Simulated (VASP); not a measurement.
**Geometry relaxation of Ge₃B₂C₃ (part 4 of 4)**

The same run, continued: Ge₃B₂C₃ (P1, 8 atoms in the cell); Kohn-Sham DFT of a periodic cell, PBE, VASP PAW PBE potentials, recommended, no spin polarisation (VASP 6.6.1); cutoff 520 eV, 5×5×5 k-mesh, Gaussian smearing of 0.15 eV. The structure was built on a prototype by a generator; it need not be a known phase.

Geometry of the input (Å; fractional positions):
```
3.0727  1.8289  2.6132
-3.1304  1.7482  2.7355
-0.0987  -3.6515  2.7247
Ge 0.0075  0.4802  0.4928
Ge 0.5173  0.9887  0.4933
Ge 0.4818  0.4859  0.0342
B  0.0119  0.9665  0.9518
B  0.8342  0.7595  0.7702
C  0.2291  0.2101  0.7824
C  0.2305  0.7587  0.1921
C  0.7610  0.2130  0.2491
```

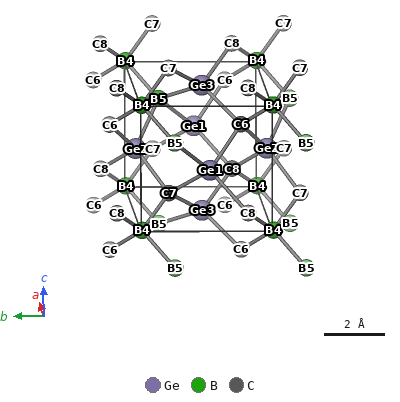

Figure 1. The geometry at step 12, counting from 0 (ball-and-stick view of the cell of the calculation, seen at an oblique angle; neighbours outside the cell are drawn fainter; atoms are numbered from 1 in the order of the input).

## Trajectory as extended XYZ, continued
```
8
Lattice="3.1555 1.8179 2.6593 -3.1200 1.7801 2.6377 -0.0170 -3.5740 2.6309" Properties=species:S:1:pos:R:3:forces:R:3 step=10 energy=-49.84519
Ge   -1.4677   -0.8869    2.5394    0.0175  -0.0175   0.0787
Ge   -1.4976    0.9007    5.1890    0.0105   0.0132  -0.0264
Ge    0.0691   -1.8043    5.1808    0.0228   0.0675   0.0374
B    -3.0343    1.7881    2.6670   -0.0039  -0.0580  -0.0130
B     0.1142    0.0331    6.1929   -0.0613  -0.0703  -0.0151
C     0.0758   -1.9606    3.2144    0.0247   0.0746  -0.0252
C    -1.6319    0.9856    3.2173    0.0292   0.0084   0.0324
C     1.8316    1.0125    3.2323   -0.0395  -0.0179  -0.0687
8
Lattice="3.1442 1.8135 2.6604 -3.1169 1.7806 2.6452 -0.0168 -3.5793 2.6413" Properties=species:S:1:pos:R:3:forces:R:3 step=11 energy=-49.84704
Ge   -1.4687   -0.8913    2.5507    0.0385   0.0186  -0.0325
Ge   -1.4999    0.9003    5.1986    0.0291   0.0177  -0.0213
Ge    0.0673   -1.8076    5.1943    0.0134   0.0220  -0.0146
B    -3.0302    1.7849    2.6762   -0.0253  -0.0314  -0.0286
B     0.1036    0.0241    6.2108   -0.0491  -0.0606   0.0064
C     0.0764   -1.9646    3.2210    0.0028   0.0306   0.0554
C    -1.6281    0.9824    3.2253   -0.0137   0.0248   0.0389
C     1.8198    1.0085    3.2371    0.0043  -0.0217  -0.0036
8
Lattice="3.1439 1.8134 2.6604 -3.1168 1.7806 2.6453 -0.0168 -3.5794 2.6416" Properties=species:S:1:pos:R:3:forces:R:3 step=12 energy=-49.84706
Ge   -1.4687   -0.8914    2.5510    0.0373   0.0181  -0.0325
Ge   -1.4999    0.9003    5.1989    0.0300   0.0195  -0.0209
Ge    0.0673   -1.8077    5.1946    0.0144   0.0223  -0.0138
B    -3.0301    1.7849    2.6765   -0.0260  -0.0323  -0.0275
B     0.1033    0.0239    6.2113   -0.0490  -0.0612   0.0062
C     0.0765   -1.9647    3.2212    0.0025   0.0301   0.0551
C    -1.6280    0.9823    3.2255   -0.0143   0.0249   0.0370
C     1.8195    1.0084    3.2372    0.0050  -0.0215  -0.0037
8
Lattice="3.1435 1.8135 2.6601 -3.1191 1.7831 2.6466 -0.0161 -3.5863 2.6449" Properties=species:S:1:pos:R:3:forces:R:3 step=13 energy=-49.84786
Ge   -1.4681   -0.8931    2.5520    0.0134   0.0245  -0.0076
Ge   -1.5005    0.9011    5.1999    0.0139   0.0205   0.0122
Ge    0.0678   -1.8115    5.1974    0.0162  -0.0112   0.0137
B    -3.0336    1.7851    2.6766   -0.0081   0.0091  -0.0087
B     0.0986    0.0172    6.2154   -0.0151  -0.0230  -0.0029
C     0.0770   -1.9678    3.2262   -0.0069  -0.0163   0.0044
C    -1.6298    0.9837    3.2289   -0.0162   0.0052  -0.0133
C     1.8185    1.0065    3.2378    0.0027  -0.0088   0.0021
```

## Key numbers

- outcome: converged
- space group (tolerance 0.01 Å): P1 (1) → Cm (8)
- electrons treated: 60
- free energy: −49.8479 eV
- gap on the k-point mesh: none (metallic)
- pressure: −0.07 GPa
- final volume: 89.38 Å³
- largest force (length of the vector) at the end: 0.029 eV/Å
- final cell: a = 4.500 Å, b = 4.462 Å, c = 4.456 Å, α = 88.11°, β = 88.62°, γ = 88.66°
- wall time: 12 min (CPU time 23 min)
- peak memory: 0.24 GiB

Hardware: 2 MPI ranks of Intel Xeon Platinum 8259CL (Skylake/Cascade Lake). The host was shared with other jobs.

Checking the settings:

The output of the VASP run above holds a warning:

```
You have a (more or less) 'small supercell' and for smaller cells
it is recommended to use the reciprocal-space projection scheme!
The real-space optimization is not efficient for small cells and it
is also less accurate ...
Therefore, set LREAL=.FALSE. in the INCAR file.
```

LREAL = Auto evaluates the projectors on a real-space grid. That approximation is meant to save time in large cells, and LREAL = .FALSE. avoids its error.

So the calculation was run again with this line in the INCAR, all else as before:

```
LREAL = .FALSE.
```

The warning no longer appears.

|  | first run | second run |
| --- | --- | --- |
| energy per atom, σ → 0 (eV) | -6.2283 | -6.2280 |
| relaxed volume per atom (Å³) | 11.17 | 11.16 |
| relaxed length of the first cell vector (Å) | 4.500 | 4.495 |
| relaxed length of the second cell vector (Å) | 4.462 | 4.460 |
| relaxed length of the third cell vector (Å) | 4.456 | 4.457 |

Here the values hardly move, which could only be known by checking.

Both runs used VASP 6.6.1, the later one in a build with local bug fixes. The second took 11 min on one core of an Intel Xeon 6975P-C, on a shared host.

The calculation was started with:

```sh
cat potpaw_PBE.64/Ge_d/POTCAR potpaw_PBE.64/B/POTCAR potpaw_PBE.64/C/POTCAR > POTCAR
mpirun -np 2 vasp_std > vasp.out
```
